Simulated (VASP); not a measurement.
Geometry relaxation, with input and output: Hf3SnS4 (part 2 of 5)

Hf3SnS4 (P1, 8 atoms in the cell); Kohn-Sham DFT of a periodic cell, PBE, VASP PAW PBE potentials, recommended, no spin polarisation (VASP 6.6.1); cutoff 520 eV, 7×7×2 k-mesh, Gaussian smearing of 0.15 eV. The structure was built on a prototype by a generator; it need not be a known phase.

Geometry of the input (Å; fractional positions):
```
3.6619  -0.0247  0.0161
-1.8524  3.1422  0.0128
0.0791  0.1183  17.5923
Hf 0.0099  0.0405  0.0142
Hf 0.5768  0.3260  0.6215
Hf 0.3488  0.6823  0.3700
Sn 0.0008  0.9944  0.5018
S  0.6221  0.3509  0.9225
S  0.3677  0.7057  0.0859
S  0.4169  0.7055  0.6994
S  0.6787  0.4136  0.2812
```

**OSZICAR, continued**
```
RMM:   7    -0.597429044273E+02    0.23749E-04   -0.10122E-04  4122   0.421E-02    0.307E-02
RMM:   8    -0.597429004750E+02    0.39522E-05   -0.25080E-05  2544   0.232E-02
  17 F= -.59742900E+02 E0= -.59715819E+02  d E =-.160416E-02
       N       E                     dE             d eps       ncg     rms          rms(c)
DAV:   1    -0.597434518307E+02   -0.54740E-03   -0.33317E-01  4128   0.286E+00    0.550E-01
RMM:   2    -0.597434824061E+02   -0.30575E-04   -0.12534E-02  4897   0.696E-01    0.223E-01
RMM:   3    -0.597443038384E+02   -0.82143E-03   -0.51814E-03  5743   0.376E-01    0.260E-01
RMM:   4    -0.597435245579E+02    0.77928E-03   -0.85491E-04  5540   0.149E-01    0.151E-01
RMM:   5    -0.597435245181E+02    0.39840E-07   -0.18991E-04  4857   0.654E-02    0.108E-01
RMM:   6    -0.597434936376E+02    0.30880E-04   -0.17663E-04  4304   0.513E-02    0.403E-02
RMM:   7    -0.597434878972E+02    0.57404E-05   -0.68682E-05  4097   0.347E-02
  18 F= -.59743488E+02 E0= -.59716070E+02  d E =-.219158E-02
       N       E                     dE             d eps       ncg     rms          rms(c)
DAV:   1    -0.597461729384E+02   -0.26793E-02   -0.23589E-01  4640   0.276E+00    0.746E-01
RMM:   2    -0.597449075699E+02    0.12654E-02   -0.98081E-03  4904   0.638E-01    0.264E-01
RMM:   3    -0.597455961768E+02   -0.68861E-03   -0.44868E-03  5260   0.354E-01    0.272E-01
RMM:   4    -0.597445037633E+02    0.10924E-02   -0.92781E-04  5519   0.161E-01    0.121E-01
RMM:   5    -0.597445077124E+02   -0.39491E-05   -0.22065E-04  5180   0.700E-02    0.102E-01
RMM:   6    -0.597444771818E+02    0.30531E-04   -0.10337E-04  4084   0.378E-02    0.421E-02
RMM:   7    -0.597444636368E+02    0.13545E-04   -0.62961E-05  3723   0.319E-02    0.183E-02
RMM:   8    -0.597444534068E+02    0.10230E-04   -0.19153E-05  2482   0.218E-02    0.141E-02
RMM:   9    -0.597444534747E+02   -0.67908E-07   -0.68961E-06  2281   0.157E-02
  19 F= -.59744453E+02 E0= -.59716991E+02  d E =-.965577E-03
       N       E                     dE             d eps       ncg     rms          rms(c)
DAV:   1    -0.597449980865E+02   -0.54468E-03   -0.58713E-02  4712   0.138E+00    0.368E-01
RMM:   2    -0.597446987830E+02    0.29930E-03   -0.24681E-03  4919   0.321E-01    0.129E-01
RMM:   3    -0.597448763661E+02   -0.17758E-03   -0.11146E-03  5298   0.176E-01    0.137E-01
RMM:   4    -0.597445998342E+02    0.27653E-03   -0.23617E-04  5107   0.811E-02    0.622E-02
RMM:   5    -0.597446000452E+02   -0.21101E-06   -0.56113E-05  3490   0.392E-02
  20 F= -.59744600E+02 E0= -.59717085E+02  d E =-.111215E-02
       N       E                     dE             d eps       ncg     rms          rms(c)
DAV:   1    -0.597460417470E+02   -0.14419E-02   -0.23375E-01  4344   0.275E+00    0.743E-01
RMM:   2    -0.597446444032E+02    0.13973E-02   -0.97153E-03  4927   0.634E-01    0.265E-01
RMM:   3    -0.597451632484E+02   -0.51885E-03   -0.44077E-03  5270   0.354E-01    0.256E-01
RMM:   4    -0.597441985208E+02    0.96473E-03   -0.94801E-04  5581   0.161E-01    0.120E-01
RMM:   5    -0.597442047687E+02   -0.62479E-05   -0.22832E-04  5163   0.708E-02    0.109E-01
RMM:   6    -0.597441808628E+02    0.23906E-04   -0.82383E-05  3911   0.356E-02    0.642E-02
RMM:   7    -0.597441566515E+02    0.24211E-04   -0.63708E-05  3824   0.336E-02    0.190E-02
RMM:   8    -0.597441465522E+02    0.10099E-04   -0.25720E-05  2585   0.247E-02    0.183E-02
RMM:   9    -0.597441467230E+02   -0.17083E-06   -0.76149E-06  2291   0.170E-02
  21 F= -.59744147E+02 E0= -.59716526E+02  d E =-.658826E-03
       N       E                     dE             d eps       ncg     rms          rms(c)
DAV:   1    -0.597456844931E+02   -0.15379E-02   -0.15330E-01  4176   0.222E+00    0.611E-01
RMM:   2    -0.597448376199E+02    0.84687E-03   -0.65641E-03  4925   0.519E-01    0.218E-01
RMM:   3    -0.597453257441E+02   -0.48812E-03   -0.30066E-03  5262   0.288E-01    0.224E-01
RMM:   4    -0.597445802016E+02    0.74554E-03   -0.63543E-04  5427   0.134E-01    0.976E-02
RMM:   5    -0.597445900244E+02   -0.98228E-05   -0.15701E-04  4824   0.600E-02    0.830E-02
RMM:   6    -0.597445735147E+02    0.16510E-04   -0.62723E-05  3508   0.295E-02    0.346E-02
RMM:   7    -0.597445714619E+02    0.20528E-05   -0.39964E-05  3280   0.261E-02
  22 F= -.59744571E+02 E0= -.59716956E+02  d E =-.108356E-02
       N       E                     dE             d eps       ncg     rms          rms(c)
DAV:   1    -0.597445953563E+02   -0.21842E-04   -0.23108E-03  4872   0.273E-01    0.818E-02
RMM:   2    -0.597445813588E+02    0.13998E-04   -0.10268E-04  4847   0.644E-02    0.307E-02
RMM:   3    -0.597445833617E+02   -0.20029E-05   -0.49010E-05  4245   0.369E-02
  23 F= -.59744583E+02 E0= -.59717071E+02  d E =-.109546E-02
       N       E                     dE             d eps       ncg     rms          rms(c)
DAV:   1    -0.597448420602E+02   -0.26070E-03   -0.11002E-01  4048   0.167E+00    0.283E-01
RMM:   2    -0.597450352632E+02   -0.19320E-03   -0.45728E-03  5020   0.401E-01    0.109E-01
RMM:   3    -0.597454210127E+02   -0.38575E-03   -0.15300E-03  5826   0.200E-01    0.158E-01
RMM:   4    -0.597450562939E+02    0.36472E-03   -0.30677E-04  5198   0.835E-02    0.738E-02
RMM:   5    -0.597450529645E+02    0.33294E-05   -0.70885E-05  3772   0.378E-02
  24 F= -.59745053E+02 E0= -.59717457E+02  d E =-.469603E-03
       N       E                     dE             d eps       ncg     rms          rms(c)
DAV:   1    -0.597436964972E+02    0.13598E-02   -0.98887E-01  4000   0.500E+00    0.826E-01
RMM:   2    -0.597452563396E+02   -0.15598E-02   -0.41853E-02  5036   0.121E+00    0.315E-01
RMM:   3    -0.597480126814E+02   -0.27563E-02   -0.13351E-02  5872   0.599E-01    0.433E-01
RMM:   4    -0.597454747646E+02    0.25379E-02   -0.27447E-03  5477   0.243E-01    0.233E-01
RMM:   5    -0.597454444893E+02    0.30275E-04   -0.62924E-04  5534   0.104E-01    0.172E-01
RMM:   6    -0.597454276035E+02    0.16886E-04   -0.37346E-04  4548   0.645E-02    0.792E-02
RMM:   7    -0.597453853811E+02    0.42222E-04   -0.20476E-04  4335   0.547E-02    0.457E-02
RMM:   8    -0.597453574663E+02    0.27915E-04   -0.61531E-05  3944   0.339E-02    0.262E-02
RMM:   9    -0.597453561470E+02    0.13193E-05   -0.19919E-05  2503   0.198E-02
  25 F= -.59745356E+02 E0= -.59717581E+02  d E =-.772785E-03
       N       E                     dE             d eps       ncg     rms          rms(c)
DAV:   1    -0.597453119120E+02    0.45554E-04   -0.64910E-02  4064   0.128E+00    0.219E-01
RMM:   2    -0.597454215410E+02   -0.10963E-03   -0.27601E-03  5079   0.309E-01    0.857E-02
RMM:   3    -0.597456897042E+02   -0.26816E-03   -0.93056E-04  5742   0.155E-01    0.130E-01
RMM:   4    -0.597454210853E+02    0.26862E-03   -0.19460E-04  4867   0.673E-02    0.544E-02
RMM:   5    -0.597454201695E+02    0.91582E-06   -0.43972E-05  3211   0.325E-02
  26 F= -.59745420E+02 E0= -.59717679E+02  d E =-.836808E-03
       N       E                     dE             d eps       ncg     rms          rms(c)
DAV:   1    -0.597459317807E+02   -0.51070E-03   -0.15135E-01  4016   0.200E+00    0.423E-01
RMM:   2    -0.597459017066E+02    0.30074E-04   -0.63123E-03  4813   0.495E-01    0.189E-01
RMM:   3    -0.597459462834E+02   -0.44577E-04   -0.21714E-03  5835   0.252E-01    0.916E-02
RMM:   4    -0.597459855507E+02   -0.39267E-04   -0.40208E-04  5562   0.951E-02    0.970E-02
RMM:   5    -0.597459154544E+02    0.70096E-04   -0.76184E-05  3926   0.442E-02    0.554E-02
RMM:   6    -0.597459219336E+02   -0.64792E-05   -0.43843E-05  3270   0.285E-02
  27 F= -.59745922E+02 E0= -.59718195E+02  d E =-.501764E-03
       N       E                     dE             d eps       ncg     rms          rms(c)
DAV:   1    -0.597460082832E+02   -0.92829E-04   -0.12787E-01  4080   0.184E+00    0.392E-01
RMM:   2    -0.597459667055E+02    0.41578E-04   -0.54464E-03  4850   0.455E-01    0.173E-01
RMM:   3    -0.597461733164E+02   -0.20661E-03   -0.20800E-03  5816   0.234E-01    0.123E-01
RMM:   4    -0.597459889636E+02    0.18435E-03   -0.32616E-04  5343   0.889E-02    0.825E-02
RMM:   5    -0.597459787536E+02    0.10210E-04   -0.85063E-05  4150   0.430E-02    0.584E-02
RMM:   6    -0.597459781610E+02    0.59263E-06   -0.56040E-05  3769   0.314E-02
  28 F= -.59745978E+02 E0= -.59718064E+02  d E =-.557991E-03
       N       E                     dE             d eps       ncg     rms          rms(c)
DAV:   1    -0.597467829394E+02   -0.80419E-03   -0.12770E-01  4336   0.182E+00    0.340E-01
RMM:   2    -0.597465299902E+02    0.25295E-03   -0.47039E-03  4829   0.427E-01    0.134E-01
RMM:   3    -0.597468152772E+02   -0.28529E-03   -0.19982E-03  5691   0.223E-01    0.155E-01
RMM:   4    -0.597464450433E+02    0.37023E-03   -0.32147E-04  5217   0.915E-02    0.772E-02
RMM:   5    -0.597464400381E+02    0.50052E-05   -0.85980E-05  4097   0.429E-02
  29 F= -.59746440E+02 E0= -.59718631E+02  d E =-.461877E-03
       N       E                     dE             d eps       ncg     rms          rms(c)
DAV:   1    -0.597498370078E+02   -0.33920E-02   -0.11477E+00  4208   0.545E+00    0.101E+00
RMM:   2    -0.597474318785E+02    0.24051E-02   -0.42400E-02  4814   0.129E+00    0.404E-01
RMM:   3    -0.597495158226E+02   -0.20839E-02   -0.17264E-02  5689   0.665E-01    0.447E-01
RMM:   4    -0.597465973833E+02    0.29184E-02   -0.28755E-03  5496   0.273E-01    0.235E-01
RMM:   5    -0.597465690395E+02    0.28344E-04   -0.77143E-04  5657   0.121E-01    0.183E-01
RMM:   6    -0.597465137964E+02    0.55243E-04   -0.41935E-04  4624   0.714E-02    0.892E-02
RMM:   7    -0.597464294707E+02    0.84326E-04   -0.21403E-04  4409   0.646E-02    0.442E-02
RMM:   8    -0.597464216992E+02    0.77715E-05   -0.75238E-05  4364   0.382E-02
  30 F= -.59746422E+02 E0= -.59718596E+02  d E =-.443538E-03
       N       E                     dE             d eps       ncg     rms          rms(c)
DAV:   1    -0.597471988516E+02   -0.76938E-03   -0.20360E-01  4064   0.229E+00    0.433E-01
RMM:   2    -0.597468481969E+02    0.35065E-03   -0.78085E-03  4784   0.550E-01    0.176E-01
RMM:   3    -0.597474052601E+02   -0.55706E-03   -0.33207E-03  5791   0.289E-01    0.211E-01
RMM:   4    -0.597466905391E+02    0.71472E-03   -0.49445E-04  5241   0.113E-01    0.966E-02
RMM:   5    -0.597466885174E+02    0.20216E-05   -0.13376E-04  4872   0.531E-02    0.698E-02
RMM:   6    -0.597466795330E+02    0.89844E-05   -0.77092E-05  3966   0.342E-02
  31 F= -.59746680E+02 E0= -.59718918E+02  d E =-.701372E-03
       N       E                     dE             d eps       ncg     rms          rms(c)
DAV:   1    -0.597469156268E+02   -0.22711E-03   -0.10386E-01  4096   0.163E+00    0.311E-01
RMM:   2    -0.597467028440E+02    0.21278E-03   -0.39887E-03  4843   0.391E-01    0.123E-01
RMM:   3    -0.597468025952E+02   -0.99751E-04   -0.16339E-03  5753   0.206E-01    0.111E-01
RMM:   4    -0.597466518114E+02    0.15078E-03   -0.24273E-04  5261   0.783E-02    0.721E-02
RMM:   5    -0.597466469337E+02    0.48777E-05   -0.62696E-05  3686   0.370E-02
  32 F= -.59746647E+02 E0= -.59718860E+02  d E =-.668773E-03
       N       E                     dE             d eps       ncg     rms          rms(c)
DAV:   1    -0.597470709150E+02   -0.41910E-03   -0.33680E-02  4480   0.101E+00    0.285E-01
RMM:   2    -0.597469786652E+02    0.92250E-04   -0.12641E-03  4853   0.222E-01    0.114E-01
RMM:   3    -0.597472961460E+02   -0.31748E-03   -0.68464E-04  5303   0.124E-01    0.137E-01
RMM:   4    -0.597469155241E+02    0.38062E-03   -0.18194E-04  4590   0.642E-02    0.333E-02
RMM:   5    -0.597469128117E+02    0.27123E-05   -0.58615E-05  4048   0.348E-02
  33 F= -.59746913E+02 E0= -.59719115E+02  d E =-.265878E-03
```

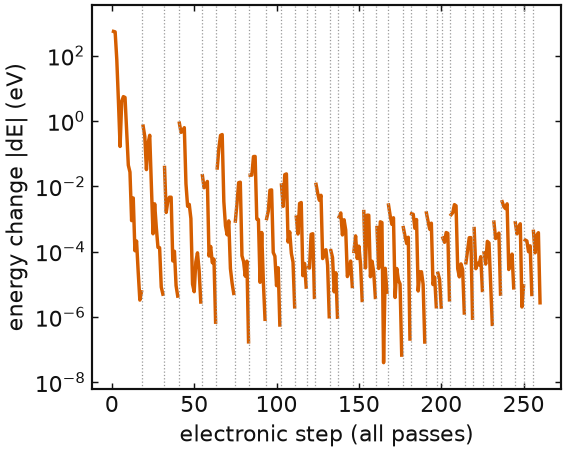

Convergence of the self-consistent field: energy change |dE| against the electronic step. Each stretch between dotted lines is the SCF of one geometry step of a relaxation. The 33 ionic steps take 3 to 18 electronic steps each. The density is held fixed in the first few steps, and dE rises again when its update begins.

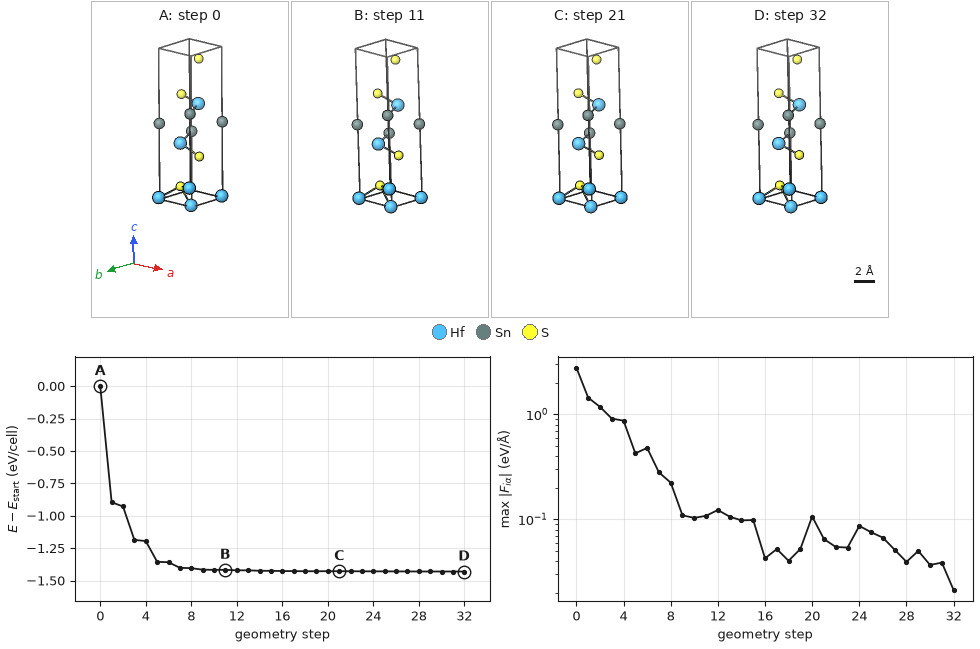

Frames of the relaxation (ball-and-stick view of the cell of the calculation, seen at an oblique angle) above the curves, on which the letters mark them (steps are counted from 0).

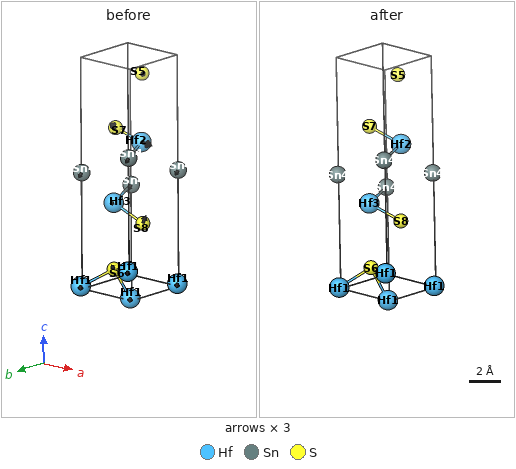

Before (left) and after (right) the relaxation, at one scale (ball-and-stick view of the cell of the calculation, seen at an oblique angle). The black arrows give the displacements (without the part carried along by the change of the cell), magnified 3 times. The energy falls by 1.430 eV per cell of the calculation in 32 geometry steps. Largest force component: 2.8 eV/Å at the start, 0.021 eV/Å at the end. The atom that moves furthest relative to the cell is Hf2 (0.32 Å). Largest moves by element: Hf 0.32 Å, S 0.22 Å, Sn 0.15 Å. The drawn cell changes as follows: a 3.662 → 3.614 Å (−1.3 %), b 3.648 → 3.615 Å (−0.9 %), c 17.593 → 17.496 Å (−0.5 %), α 89.6° → 88.8°, β 89.5° → 91.0°, γ 120.9° → 120.0°; the volume changes by −1.9 %. Among the contacts that change: Hf2–S7 2.997 → 2.498 Å, Hf3–S8 2.760 → 2.498 Å, Hf2–Sn4 2.800 → 3.040 Å, Hf1–S5 2.751 → 2.547 Å. Among the angles that change: Sn4–Hf2–S7 111.0° → 96.8°, S7–Hf2–S7 82.5° → 92.6°, Hf2–S7–Hf2 82.5° → 92.6°. The space group stays P1 (No. 1). (Atoms are counted from 1 in the order of the input.)

**Parts of OUTCAR**
```
SYSTEM = Hf3SnS4
   PREC = Normal
   ENCUT = 520
   EDIFF = 1E-5
   ISMEAR = 0
   LREAL = Auto
   LASPH = .TRUE.
   NELM = 80
   ISIF = 3
   GGA = PE
   IBRION = 2
   NSW = 110
   EDIFFG = -0.03
   ISYM = 0

 ion  position               nearest neighbor table
   1  0.010  0.041  0.014-   6 2.36   6 2.45   5 2.49   6 2.54   5 2.72   5 2.75
   2  0.577  0.326  0.622-   7 2.23   7 2.43   4 2.80   4 2.96   7 3.00   4 3.20
   3  0.349  0.682  0.370-   8 2.46   8 2.65   8 2.76   4 3.12   4 3.13   4 3.14
   4  0.001  0.994  0.502-   2 2.80   2 2.96   3 3.12   3 3.13   3 3.14   2 3.20
   5  0.622  0.351  0.922-   1 2.49   1 2.72   1 2.75
   6  0.368  0.706  0.086-   1 2.36   1 2.45   1 2.54
   7  0.417  0.706  0.699-   2 2.23   2 2.43   2 3.00
   8  0.679  0.414  0.281-   3 2.46   3 2.65   3 2.76

IMPORTANT INFORMATION: All symmetrisations will be switched off!
NOSYMM: (Re-)initialisation of all symmetry stuff for point group C_1.

----------------------------------------------------------------------------------------

                                     Primitive cell

  volume of cell :     201.6035

  direct lattice vectors                    reciprocal lattice vectors
     3.661875330 -0.024724950  0.016099700     0.274185743  0.161644357 -0.002320435
    -1.852350610  3.142193470  0.012805920     0.002166993  0.319535284 -0.002159242
     0.079115590  0.118342270 17.592270170    -0.000252501 -0.000380529  0.056846842

  length of vectors
     3.661994191  3.647567213 17.592846100     0.318295624  0.319549927  0.056848677

  position of ions in fractional coordinates (direct lattice)
     0.009882550  0.040549900  0.014194150
     0.576838810  0.326017880  0.621516100
     0.348780600  0.682252890  0.370023090
     0.000773410  0.994397750  0.501828880
     0.622130550  0.350917410  0.922495740
     0.367741050  0.705712430  0.085850470
     0.416934000  0.705507550  0.699404000
     0.678683420  0.413633820  0.281191220

  ion indices of the primitive-cell ions
   primitive index   ion index
                 1           1
                 2           2
                 3           3
                 4           4
                 5           5
                 6           6
                 7           7
                 8           8

----------------------------------------------------------------------------------------

 KPOINTS: regular mesh

Automatic generation of k-mesh.
 Grid dimensions read from file:
 generate k-points for:    7    7    2

 Generating k-lattice:

  Cartesian coordinates                     Fractional coordinates (reciprocal lattice)
     0.039169392  0.023092051 -0.000331491     0.142857143 -0.000000000  0.000000000
     0.000309570  0.045647898 -0.000308463     0.000000000  0.142857143  0.000000000
    -0.000126250 -0.000190264  0.028423421     0.000000000 -0.000000000  0.500000000

  Length of vectors
     0.045470803  0.045649990  0.028424338

  Shift w.r.t. Gamma in fractional coordinates (k-lattice)
     0.000000000  0.000000000  0.000000000

 Subroutine IBZKPT returns following result:
 ===========================================

 Found     50 irreducible k-points:

 Following reciprocal coordinates:
            Coordinates               Weight
  0.000000  0.000000  0.000000      1.000000
  0.142857  0.000000  0.000000      2.000000
  0.285714  0.000000  0.000000      2.000000
  0.428571  0.000000  0.000000      2.000000
  0.000000  0.142857  0.000000      2.000000
  0.142857  0.142857  0.000000      2.000000
  0.285714  0.142857  0.000000      2.000000
  0.428571  0.142857  0.000000      2.000000
 -0.428571  0.142857 -0.000000      2.000000
 -0.285714  0.142857  0.000000      2.000000
 -0.142857  0.142857 -0.000000      2.000000
  0.000000  0.285714  0.000000      2.000000
  0.142857  0.285714  0.000000      2.000000
  0.285714  0.285714  0.000000      2.000000
  0.428571  0.285714  0.000000      2.000000
 -0.428571  0.285714 -0.000000      2.000000
 -0.285714  0.285714  0.000000      2.000000
 -0.142857  0.285714  0.000000      2.000000
  0.000000  0.428571 -0.000000      2.000000
  0.142857  0.428571  0.000000      2.000000
  0.285714  0.428571  0.000000      2.000000
  0.428571  0.428571  0.000000      2.000000
 -0.428571  0.428571 -0.000000      2.000000
 -0.285714  0.428571  0.000000      2.000000
 [... further k-points ...]
```

(Continued in part 3 of 5.)

Timing: the PBE cell relaxation behind this (8 atoms in its input) took 12 min on 4 MPI ranks of Intel Xeon Platinum 8488C (Sapphire Rapids). Command: `mpirun -np 4 vasp_std > vasp.out`. The host was shared with other jobs, which can slow a run.

Follow-up:

The output of the VASP run above holds a warning:

```
You have a (more or less) 'small supercell' and for smaller cells
it is recommended to use the reciprocal-space projection scheme!
The real-space optimization is not efficient for small cells and it
is also less accurate ...
Therefore, set LREAL=.FALSE. in the INCAR file.
```

LREAL = Auto evaluates the projectors on a real-space grid. That approximation is meant to save time in large cells, and LREAL = .FALSE. avoids its error.

So the calculation was run again with this line in the INCAR, all else as before:

```
LREAL = .FALSE.
```

The warning no longer appears.

|  | first run | second run |
| --- | --- | --- |
| energy per atom, σ → 0 (eV) | -7.4649 | -7.4642 |
| relaxed length of the first cell vector (Å) | 3.614 | 3.614 |
| relaxed length of the second cell vector (Å) | 3.615 | 3.614 |
| relaxed length of the third cell vector (Å) | 17.496 | 17.512 |

Here the values hardly move, which could only be known by checking. The table's cell vectors are those of the input file, which needn't be the axes named or drawn above.

Both runs used VASP 6.6.1, the later one in a build with local bug fixes. The second took 29 min on one core of an Intel Xeon 6975P-C, on a shared host.
